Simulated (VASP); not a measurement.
# Adsorption of C2H2 on the (0 0 1) face of PtSe2, part 4 of 6

Aim: how strongly C2H2 binds to the (0 0 1) face of PtSe2, and how it shifts the vacuum level. The molecule starts over a hollow site, flat. The start is a cell from a database of measured crystal structures.

VASP 6.6.1, plane waves and PAW; the level of theory is named at each step.

So far. Step 4 (The free molecule): The run ended after 6 ionic steps, 0.010 eV below its first step, once the forces on the free atoms met EDIFFG = -0.03. Step 4 (The free molecule): Energy at zero smearing: -23.24135 eV.

The database entry behind the starting cell has ideal inner coordinates that were not refined, so it need not match the best structure at ambient conditions.

## Step 5: Relaxing the adsorbed molecule

This step: PBEsol; plane waves and PAW (Se, Pt, C, H) (VASP 6.6.1).

System of this step: HPt2CSe4. The cell holds 16 atoms: 8 Se, 4 Pt, 2 C and 2 H. Cell: a = 7.448 Å, b = 7.448 Å, c = 20.531 Å, α = 90.0°, β = 90.0°, γ = 120.0°. It derives from PtSe2. C2H2 (flat) over a hollow site of the (0 0 1) slab of PtSe2, cut from the database cell. Vacuum lies along c.

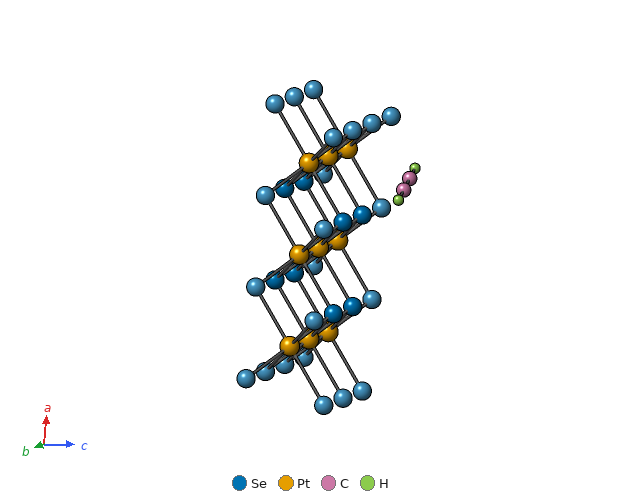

The cell of this step (selenium blue, platinum orange, carbon pink, hydrogen green). Some periodic images of atoms are drawn too.

The molecule is set on the slab as cut, not on the relaxed one, and relaxes with the free layers. ISYM = 0 lifts the symmetry, but a start on a mirror plane can still stay on it.

Contents of INCAR:

```
SYSTEM = HPt2CSe4
PREC = Normal
ENCUT = 400
EDIFF = 1E-05
NELM = 120
ISMEAR = 0
SIGMA = 0.05
LREAL = Auto
ALGO = Fast
GGA = PS
NBANDS = 65
LASPH = .TRUE.
LORBIT = 11
LWAVE = .FALSE.
LCHARG = .FALSE.
NCORE = 4
IBRION = 2
NSW = 70
ISIF = 2
EDIFFG = -0.05
POTIM = 0.4
MAXMIX = 40
IDIPOL = 3
LDIPOL = .TRUE.
DIPOL = 0.5 0.5 0.492
ISYM = 0
```

Contents of POSCAR:

```
HPt2CSe4
1.0
    7.4480012092      0.0000000000      0.0000000000
   -3.7240006046      6.4501582546      0.0000000000
    0.0000000000      0.0000000000     20.5310000000
Se Pt C H
8 4 2 2
Selective dynamics
Direct
    0.3333333300      0.1666666700      0.3920900100  F F F
    0.3333333300      0.6666666700      0.3920900100  F F F
    0.8333333300      0.1666666700      0.3920900100  F F F
    0.8333333300      0.6666666700      0.3920900100  F F F
    0.1666666700      0.3333333300      0.5153670100  T T T
    0.1666666700      0.8333333300      0.5153670100  T T T
    0.6666666700      0.3333333300      0.5153670100  T T T
    0.6666666700      0.8333333300      0.5153670100  T T T
    0.0000000000      0.0000000000      0.4537285100  T T T
    0.0000000000      0.5000000000      0.4537285100  T T T
    0.5000000000      0.0000000000      0.4537285100  T T T
    0.5000000000      0.5000000000      0.4537285100  T T T
    0.8333333300      0.6666666700      0.6079099900  T T T
    0.8860626100      0.5377748200      0.6079099900  T T T
    0.7870251100      0.7798473500      0.6079099900  T T T
    0.9323708400      0.4245941400      0.6079099900  T T T
```

Contents of KPOINTS:

```
Automatic mesh
0
Gamma
3 3 1
0 0 0
```

Potentials, in the order of the species: Se, Pt, C and H (PBE family, release 64).

Command:

```bash
$ mpirun -np 4 vasp_std
```

What it wrote:

```text
[banner, memory and clock lines left out]
running    4 mpi-ranks, on    1 nodes
[...]
[... a notice as in an earlier step ...]

 LDA part: xc-table for (Slater+PW92), standard interpolation
 POSCAR, INCAR and KPOINTS ok, starting setup
[...]
entering main loop
       N       E                     dE             d eps       ncg     rms          rms(c)
DAV:   1     0.713968277997E+03    0.71397E+03   -0.29796E+04   650   0.929E+02
DAV:   2     0.896364068112E+01   -0.70500E+03   -0.67020E+03   979   0.208E+02
DAV:   3    -0.897475995670E+02   -0.98711E+02   -0.97376E+02   780   0.851E+01
DAV:   4    -0.927198617813E+02   -0.29723E+01   -0.29505E+01   796   0.169E+01
[...]
RMM:  22    -0.853905947174E+02   -0.14764E-04   -0.12560E-06   251   0.294E-03    0.525E-04
RMM:  23    -0.853906091723E+02   -0.14455E-04   -0.88782E-07   224   0.274E-03    0.481E-04
RMM:  24    -0.853906139573E+02   -0.47851E-05   -0.36308E-07   189   0.245E-03
   1 F= -.85390614E+02 E0= -.85390614E+02  d E =-.853906E+02
[... from here on, the cycles between the ionic steps are left out ...]
   2 F= -.85584040E+02 E0= -.85584040E+02  d E =-.193426E+00
   6 F= -.85730385E+02 E0= -.85730385E+02  d E =-.710718E-01
  11 F= -.85860174E+02 E0= -.85860174E+02  d E =-.675806E-01
  16 F= -.85985397E+02 E0= -.85985397E+02  d E =-.125223E+00
  21 F= -.86119460E+02 E0= -.86119460E+02  d E =-.184822E-01
  26 F= -.86171951E+02 E0= -.86171951E+02  d E =-.357008E-01
  31 F= -.86243864E+02 E0= -.86243864E+02  d E =-.404583E-01
  36 F= -.86307692E+02 E0= -.86307692E+02  d E =-.731318E-02
  41 F= -.86334280E+02 E0= -.86334280E+02  d E =-.869416E-02
  46 F= -.86341694E+02 E0= -.86341694E+02  d E =-.489014E-02
  51 F= -.86345572E+02 E0= -.86345572E+02  d E =-.279209E-03
  56 F= -.86346667E+02 E0= -.86346667E+02  d E =-.514284E-03
  61 F= -.86348188E+02 E0= -.86348188E+02  d E =-.375085E-03
  66 F= -.86349466E+02 E0= -.86349466E+02  d E =-.385135E-03
  69 F= -.86350607E+02 E0= -.86350607E+02  d E =-.110528E-02
  70 F= -.86351218E+02 E0= -.86351218E+02  d E =-.171656E-02
[...]
```

Wall time 12 min (4 MPI ranks of Intel Xeon 6975P-C (Granite Rapids), shared host); peak memory 0.88 GiB.

Parts of OUTCAR (step 5):

```text
 dipolmoment           0.000000      0.000000     -0.042435 electrons x Angstroem

 k-point     1 :       0.0000    0.0000    0.0000
  band No.  band energies     occupation
    ...
     45      -4.0349      2.00000
     46      -3.8768      2.00000
     47      -3.2083      2.00000
     48      -2.8022      2.00000
     49      -2.8010      2.00000
     50      -0.3404      0.00000
     51      -0.3295      0.00000
     52      -0.2637      0.00000
     53       0.0461      0.00000
     54       0.0522      0.00000
    ...

  Total       -1.1756554     -1.0391996      0.4498337     -0.0403514      0.1013516     -0.0967647
  in kB       -1.9097232     -1.6880657      0.7307054     -0.0655463      0.1646345     -0.1571836
  external PRESSURE =      -0.9556945 kB  Pullay stress =       0.0000000 kB

 POSITION                                       TOTAL-FORCE (eV/Angst)
 -----------------------------------------------------------------------------------
      1.86200      1.07503      8.05000        -0.037875      0.029911     -0.064635
     -0.00000      4.30011      8.05000        -0.000857     -0.101119     -0.103225
      5.58600      1.07503      8.05000         0.075495      0.048026     -0.125281
      3.72400      4.30011      8.05000        -0.002972     -0.011108      0.007173
     -0.00350      2.14869     10.60829         0.007561      0.003959      0.000181
[... 3 lines left out ...]
     -3.72223      6.44961      9.32825        -0.002527     -0.009372      0.023201
      5.58489      3.22473      9.32884        -0.007918      0.013077      0.021236
     -0.00013      6.44978      9.31338        -0.008059      0.008308      0.038845
      1.86320      3.22392      9.33116        -0.006272      0.009124      0.021999
      3.81539      4.40854     13.51418         0.046437     -0.042803      0.066820
      4.72941      3.62156     13.45521         0.122321     -0.092440      0.056498
      3.00135      5.10335     13.54528        -0.131147      0.101062      0.033728
      5.55315      2.92947     13.40060        -0.047626      0.043743      0.019750
 -----------------------------------------------------------------------------------
    total drift:                               -0.013273      0.007909     -0.158465

  FREE ENERGIE OF THE ION-ELECTRON SYSTEM (eV)
  ---------------------------------------------------
  free  energy   TOTEN  =       -86.3512178673 eV

  energy  without entropy=      -86.3512178673  energy(sigma->0) =      -86.35121787

 vacuum level on the upper side and lower side of the slab         2.749         2.906

[... 3 parts as in an earlier step ...]

[... 12 further parts left out ...]
[key lines of the parts left out:]
E-fermi :  -2.4565
```

CONTCAR:

```
HPt2CSe4
   1.00000000000000
     7.4480012092000001    0.0000000000000000    0.0000000000000000
    -3.7240006046000000    6.4501582545999998    0.0000000000000000
     0.0000000000000000    0.0000000000000000   20.5309999999999988
  Se              Pt              C               H
     8     4     2     2
Selective dynamics
Direct
     0.3333333300000021    0.1666666699999979    0.3920900099999969   F   F   F
     0.3333333300000021    0.6666666699999979    0.3920900099999969   F   F   F
     0.8333333300000021    0.1666666699999979    0.3920900099999969   F   F   F
     0.8333333300000021    0.6666666699999979    0.3920900099999969   F   F   F
     0.1660908829377730    0.3331217796744750    0.5166961762398581   T   T   T
     0.1690188619088885    0.8345427474477394    0.5165222500702069   T   T   T
     0.6652549037949084    0.3306380072842822    0.5163798690565287   T   T   T
     0.6663281620994860    0.8342676645879455    0.5165017155986197   T   T   T
     0.0001944887101855    0.9999144763151527    0.4543493776212082   T   T   T
     0.9998235262900380    0.4999456946751209    0.4543784247129578   T   T   T
     0.4999525588866408    0.9999409718710283    0.4536253887528332   T   T   T
     0.5000712185265401    0.4998204456445321    0.4544913352515371   T   T   T
     0.8540098679657760    0.6834781369008310    0.6582326925458402   T   T   T
     0.9157253810692261    0.5614689854217281    0.6553607266719986   T   T   T
     0.7985722021447985    0.7911979171490248    0.6597474705417752   T   T   T
     0.9726740764638012    0.4541696246543202    0.6527009742252294   T   T   T
```

Relaxation path (22 of 70):

| step | energy less that of the first step (eV) |
| --- | --- |
| 1 | 0.0000 |
| 4 | -0.1821 |
| 8 | -0.4018 |
| 11 | -0.4696 |
| 14 | -0.5173 |
| 17 | -0.6046 |
| 21 | -0.7288 |
| 24 | -0.7775 |
| 27 | -0.7942 |
| 31 | -0.8533 |
| 34 | -0.9089 |
| 37 | -0.9282 |
| 40 | -0.9391 |
| 44 | -0.9481 |
| 47 | -0.9520 |
| 50 | -0.9547 |
| 54 | -0.9557 |
| 57 | -0.9563 |
| 60 | -0.9572 |
| 63 | -0.9581 |
| 67 | -0.9589 |
| 70 | -0.9606 |

The atoms that moved most (Å):

| atom | dx | dy | dz | length |
| --- | --- | --- | --- | --- |
| H15 | 0.044 | 0.073 | 1.064 | 1.068 |
| C13 | 0.091 | 0.108 | 1.033 | 1.043 |
| C14 | 0.133 | 0.153 | 0.974 | 0.995 |
| H16 | 0.190 | 0.191 | 0.920 | 0.958 |
| Se6 | 0.013 | 0.008 | 0.024 | 0.028 |
| Se5 | -0.004 | -0.001 | 0.027 | 0.028 |
| Se7 | 0.000 | -0.017 | 0.021 | 0.027 |
| Se8 | -0.006 | 0.006 | 0.023 | 0.025 |

Final coordinates:

```cif
data_structure
_symmetry_space_group_name_H-M 'P 1'
_symmetry_Int_Tables_number 1
_cell_length_a 7.4480
_cell_length_b 7.4480
_cell_length_c 20.5310
_cell_angle_alpha 90.000
_cell_angle_beta 90.000
_cell_angle_gamma 120.000
_cell_volume 986.33
loop_
_atom_site_label
_atom_site_type_symbol
_atom_site_fract_x
_atom_site_fract_y
_atom_site_fract_z
_atom_site_occupancy
Se1 Se 0.33333 0.16667 0.39209 1
Se2 Se 0.33333 0.66667 0.39209 1
Se3 Se 0.83333 0.16667 0.39209 1
Se4 Se 0.83333 0.66667 0.39209 1
Se5 Se 0.16609 0.33312 0.51670 1
Se6 Se 0.16902 0.83454 0.51652 1
Se7 Se 0.66525 0.33064 0.51638 1
Se8 Se 0.66633 0.83427 0.51650 1
Pt9 Pt 0.00019 0.99991 0.45435 1
Pt10 Pt 0.99982 0.49995 0.45438 1
Pt11 Pt 0.49995 0.99994 0.45363 1
Pt12 Pt 0.50007 0.49982 0.45449 1
C13 C 0.85401 0.68348 0.65823 1
C14 C 0.91573 0.56147 0.65536 1
H15 H 0.79857 0.79120 0.65975 1
H16 H 0.97267 0.45417 0.65270 1
```

The run used up its steps with a largest force of 0.17 eV/Å at its last finished step, so it is continued.

## Step 6: Going on with the relaxation

The relaxation goes on from its last finished geometry.

INCAR: that of step 5 with these lines changed.

```diff
@@ -20,3 +20,3 @@
 EDIFFG = -0.05
-POTIM = 0.4
+POTIM = 0.25
 MAXMIX = 40
```

Contents of POSCAR:

```
HPt2CSe4
1.0
    7.4480012092      0.0000000000      0.0000000000
   -3.7240006046      6.4501582546      0.0000000000
    0.0000000000      0.0000000000     20.5310000000
Se Pt C H
8 4 2 2
Selective dynamics
Direct
    0.3333333300      0.1666666700      0.3920900100  F F F
    0.3333333300      0.6666666700      0.3920900100  F F F
    0.8333333300      0.1666666700      0.3920900100  F F F
    0.8333333300      0.6666666700      0.3920900100  F F F
    0.1660908829      0.3331217797      0.5166961762  T T T
    0.1690188619      0.8345427474      0.5165222501  T T T
    0.6652549038      0.3306380073      0.5163798691  T T T
    0.6663281621      0.8342676646      0.5165017156  T T T
    0.0001944887      0.9999144763      0.4543493776  T T T
    0.9998235263      0.4999456947      0.4543784247  T T T
    0.4999525589      0.9999409719      0.4536253888  T T T
    0.5000712185      0.4998204456      0.4544913353  T T T
    0.8540098680      0.6834781369      0.6582326925  T T T
    0.9157253811      0.5614689854      0.6553607267  T T T
    0.7985722021      0.7911979171      0.6597474705  T T T
    0.9726740765      0.4541696247      0.6527009742  T T T
```

KPOINTS is that of step 5.

Command:

```bash
$ mpirun -np 4 vasp_std
```

What it wrote:

```text
[... set-up lines as in an earlier step ...]
 entering main loop
       N       E                     dE             d eps       ncg     rms          rms(c)
DAV:   1     0.698619641885E+03    0.69862E+03   -0.29754E+04   650   0.929E+02
DAV:   2     0.676574421152E+01   -0.69185E+03   -0.65548E+03   979   0.206E+02
DAV:   3    -0.905126110079E+02   -0.97278E+02   -0.95998E+02   779   0.844E+01
DAV:   4    -0.934531763548E+02   -0.29406E+01   -0.29152E+01   820   0.166E+01
[...]
RMM:  18    -0.863511563348E+02   -0.27257E-04   -0.94466E-06   417   0.700E-03    0.289E-03
RMM:  19    -0.863511886325E+02   -0.32298E-04   -0.71105E-06   356   0.543E-03    0.197E-03
RMM:  20    -0.863511967650E+02   -0.81325E-05   -0.15564E-06   249   0.324E-03
   1 F= -.86351197E+02 E0= -.86351197E+02  d E =-.863512E+02
[... from here on, the cycles between the ionic steps are left out ...]
   2 F= -.86351546E+02 E0= -.86351546E+02  d E =-.349580E-03
   6 F= -.86351869E+02 E0= -.86351869E+02  d E =-.125998E-03
  11 F= -.86353001E+02 E0= -.86353001E+02  d E =-.112336E-03
  16 F= -.86353834E+02 E0= -.86353834E+02  d E =-.945451E-03
  21 F= -.86355062E+02 E0= -.86355062E+02  d E =-.391354E-03
  26 F= -.86355790E+02 E0= -.86355790E+02  d E =-.727860E-03
  31 F= -.86356907E+02 E0= -.86356907E+02  d E =-.959429E-03
  36 F= -.86357787E+02 E0= -.86357787E+02  d E =-.271826E-03
  41 F= -.86359568E+02 E0= -.86359568E+02  d E =-.596474E-03
  46 F= -.86361270E+02 E0= -.86361270E+02  d E =-.499250E-03
  51 F= -.86363177E+02 E0= -.86363177E+02  d E =-.159159E-02
  56 F= -.86364559E+02 E0= -.86364559E+02  d E =-.692320E-03
  61 F= -.86365088E+02 E0= -.86365088E+02  d E =-.528454E-03
  66 F= -.86367417E+02 E0= -.86367417E+02  d E =-.232941E-02
  69 F= -.86368535E+02 E0= -.86368535E+02  d E =-.459161E-03
  70 F= -.86369307E+02 E0= -.86369307E+02  d E =-.123182E-02
[...]
opt :   0.5430  next Energy=   -86.369356 (dE=-0.128E-02)
```

Run time: 9.5 min. Hardware: 4 MPI ranks; peak memory 0.94 GiB.

From OUTCAR (step 6):

```text
 dipolmoment           0.000000      0.000000     -0.018256 electrons x Angstroem

 k-point     1 :       0.0000    0.0000    0.0000
  band No.  band energies     occupation
    ...
     45      -4.0923      2.00000
     46      -3.9290      2.00000
     47      -3.2766      2.00000
     48      -2.8278      2.00000
     49      -2.8253      2.00000
     50      -0.3728      0.00000
     51      -0.3568      0.00000
     52      -0.3137      0.00000
     53       0.0012      0.00000
     54       0.0145      0.00000
    ...

  Total       -1.9196517     -1.8652607     -0.3302364     -0.0469945      0.0220570     -0.0154478
  in kB       -3.1182635     -3.0299113     -0.5364328     -0.0763374      0.0358292     -0.0250933
  external PRESSURE =      -2.2282026 kB  Pullay stress =       0.0000000 kB

 POSITION                                       TOTAL-FORCE (eV/Angst)
 -----------------------------------------------------------------------------------
      1.86200      1.07503      8.05000        -0.042280      0.021595      0.011684
     -0.00000      4.30011      8.05000        -0.001875     -0.050887     -0.024095
      5.58600      1.07503      8.05000         0.037694      0.036645     -0.032259
      3.72400      4.30011      8.05000        -0.004614     -0.000578      0.064037
      0.00156      2.14889     10.60973        -0.022083      0.003129      0.026420
     -1.85610      5.38135     10.61628         0.018839     -0.001637     -0.022385
      3.72598      2.13983     10.61517        -0.012515      0.001540     -0.020882
      1.85064      5.37973     10.61607         0.024186      0.003215     -0.028193
      3.72274      6.44837      9.33497         0.010597      0.005049     -0.015191
     -1.86233      3.22655      9.33403        -0.004195     -0.008442     -0.003490
      3.72168      0.00116      9.32379         0.000948     -0.003304     -0.015518
      1.86382      3.22558      9.33569        -0.002486     -0.005464     -0.008630
      3.79222      4.41061     13.73835         0.008212      0.001666     -0.020148
      4.72718      3.64888     13.66381         0.073529     -0.077378     -0.040389
      2.96042      5.08902     13.76707        -0.050405      0.031261      0.063882
      5.55854      2.97078     13.56762        -0.033553      0.043592      0.065155
 -----------------------------------------------------------------------------------
    total drift:                                0.007928     -0.006525     -0.165047

  FREE ENERGIE OF THE ION-ELECTRON SYSTEM (eV)
  ---------------------------------------------------
  free  energy   TOTEN  =       -86.3693072683 eV

  energy  without entropy=      -86.3693072683  energy(sigma->0) =      -86.36930727

 vacuum level on the upper side and lower side of the slab         2.609         2.659

[... 5 parts as in an earlier step ...]

[... 10 further parts left out ...]
[key lines of the parts left out:]
E-fermi :  -2.4943
```

CONTCAR:

```
HPt2CSe4
   1.00000000000000
     7.4480012092000001    0.0000000000000000    0.0000000000000000
    -3.7240006046000000    6.4501582545999998    0.0000000000000000
     0.0000000000000000    0.0000000000000000   20.5309999999999988
  Se              Pt              C               H
     8     4     2     2
Selective dynamics
Direct
     0.3333333300000021    0.1666666699999979    0.3920900099999969   F   F   F
     0.3333333300000021    0.6666666699999979    0.3920900099999969   F   F   F
     0.8333333300000021    0.1666666699999979    0.3920900099999969   F   F   F
     0.8333333300000021    0.6666666699999979    0.3920900099999969   F   F   F
     0.1667863694859491    0.3331531322431887    0.5167665031147689   T   T   T
     0.1679406939284962    0.8342972202602735    0.5170851595783840   T   T   T
     0.6661406876628807    0.3317490955217763    0.5170313097921065   T   T   T
     0.6654974317236263    0.8340463384361098    0.5170750303272579   T   T   T
     0.9996920859332031    0.9997226995578669    0.4546769667831400   T   T   T
     0.0000703350832817    0.5002285600567562    0.4546311253095138   T   T   T
     0.4997789107350608    0.0001804851834596    0.4541320645325342   T   T   T
     0.5002834493864479    0.5000779440830161    0.4547119470040221   T   T   T
     0.8510589044604322    0.6837983785823784    0.6691515714945464   T   T   T
     0.9175433767360356    0.5657045488298255    0.6655207715621136   T   T   T
     0.7919666333164479    0.7889759413854707    0.6705504260062585   T   T   T
     0.9766002214282469    0.4605744275483318    0.6608358672724775   T   T   T
```

The steps of the relaxation (22 of 70):

| step | energy less that of the first step (eV) |
| --- | --- |
| 1 | 0.0000 |
| 4 | -0.0002 |
| 8 | -0.0012 |
| 11 | -0.0018 |
| 14 | -0.0026 |
| 17 | -0.0029 |
| 21 | -0.0039 |
| 24 | -0.0045 |
| 27 | -0.0047 |
| 31 | -0.0057 |
| 34 | -0.0060 |
| 37 | -0.0066 |
| 40 | -0.0078 |
| 44 | -0.0096 |
| 47 | -0.0104 |
| 50 | -0.0120 |
| 54 | -0.0130 |
| 57 | -0.0135 |
| 60 | -0.0131 |
| 63 | -0.0149 |
| 67 | -0.0167 |
| 70 | -0.0181 |

The atoms that moved most (Å):

| atom | dx | dy | dz | length |
| --- | --- | --- | --- | --- |
| H15 | -0.041 | -0.014 | 0.222 | 0.226 |
| C13 | -0.023 | 0.002 | 0.224 | 0.225 |
| C14 | -0.002 | 0.027 | 0.209 | 0.210 |
| H16 | 0.005 | 0.041 | 0.167 | 0.172 |
| Se7 | 0.002 | 0.007 | 0.013 | 0.015 |
| Se6 | -0.007 | -0.002 | 0.012 | 0.014 |
| Se8 | -0.005 | -0.001 | 0.012 | 0.013 |
| Pt11 | -0.002 | 0.002 | 0.010 | 0.011 |

The relaxed structure:

```xyz
16
Lattice="7.4480 0.0000 0.0000 -3.7240 6.4502 0.0000 0.0000 0.0000 20.5310" Properties=species:S:1:pos:R:3
Se    1.8620    1.0750    8.0500
Se    0.0000    4.3001    8.0500
Se    5.5860    1.0750    8.0500
Se    3.7240    4.3001    8.0500
Se    0.0016    2.1489   10.6097
Se   -1.8561    5.3813   10.6163
Se    3.7260    2.1398   10.6152
Se    1.8506    5.3797   10.6161
Pt   -3.7253    6.4484    9.3350
Pt    5.5857    3.2266    9.3340
Pt   -0.0023    6.4513    9.3238
Pt    1.8638    3.2256    9.3357
C     3.7922    4.4106   13.7384
C     4.7272    3.6489   13.6638
H     2.9604    5.0890   13.7671
H     5.5585    2.9708   13.5676
```

The run used up its steps with a largest force of 0.11 eV/Å at its last finished step, short of the threshold. The session accepts it under a looser, picked bar, without proof that a minimum is near.

## Going back to the unfinished relaxation

The relaxation in step 6 stopped after 70 ionic steps without meeting its force threshold of 0.05 eV/Å, because NSW = 70 allowed no more. The sign is a missing line: its log doesn't end with «reached required accuracy». So its last structure isn't yet a minimum, and its CONTCAR becomes the POSCAR of a further run.

The first run and the new tries:

| run | outcome | wall time |
| --- | --- | --- |
| first run | not converged after 70 ionic steps | 9.5 min |
| a restart from CONTCAR | converged after 11 ionic steps | 1.9 min |

The first run was on 4 MPI ranks of Intel Xeon 6975P-C (Granite Rapids), shared host. The rerun used another build of VASP 6.6.1, on 8 MPI ranks of AMD EPYC (Zen 3) in a virtual machine, shared host. The input that worked differs from the first in these lines:

```diff
-NSW = 70
+NSW = 200
+KPAR = 2
```

KPAR shares the k points among the ranks. Started by `mpirun -np 8 vasp_std`, it ends with:

```text
RMM:   2    -0.863712497799E+02    0.41761E-05   -0.52776E-05   418   0.213E-02
  11 F= -.86371250E+02 E0= -.86371250E+02  d E =-.497712E-04
 trial-energy change:   -0.000050  1 .order   -0.000058   -0.000093   -0.000023
 step:   0.2609(harm=  0.2609)  dis= 0.00047  next Energy=   -86.371261 (dE=-0.614E-04)
 reached required accuracy - stopping structural energy minimisation
```

Among its results: energy -86.3712 eV; gap 1.623 eV. The further steps changed the free energy by -1.9 meV for the cell. Wherever the unfinished run's energy is used above, it is off by that much.

(Continued in part 5 of 6.)

[Lines on the potential files, build, host, timing and source positions are cut from VASP's logs without a mark.]

[Logs are printed without paths, hosts, clocks, repeated set-up lines and the standing remarks that a program may print on its own settings, such as how far it seeks lower states.]

[Hosts, paths, dates, database ids (printed as entryN), source tags and the programs' standing remarks are cut or masked in the printed files.]

[Runs that stopped without an error message from VASP are left out.]

[In band tables of VASP the shares of atoms and orbitals are scaled to a sum of 1 inside the atoms' spheres.]
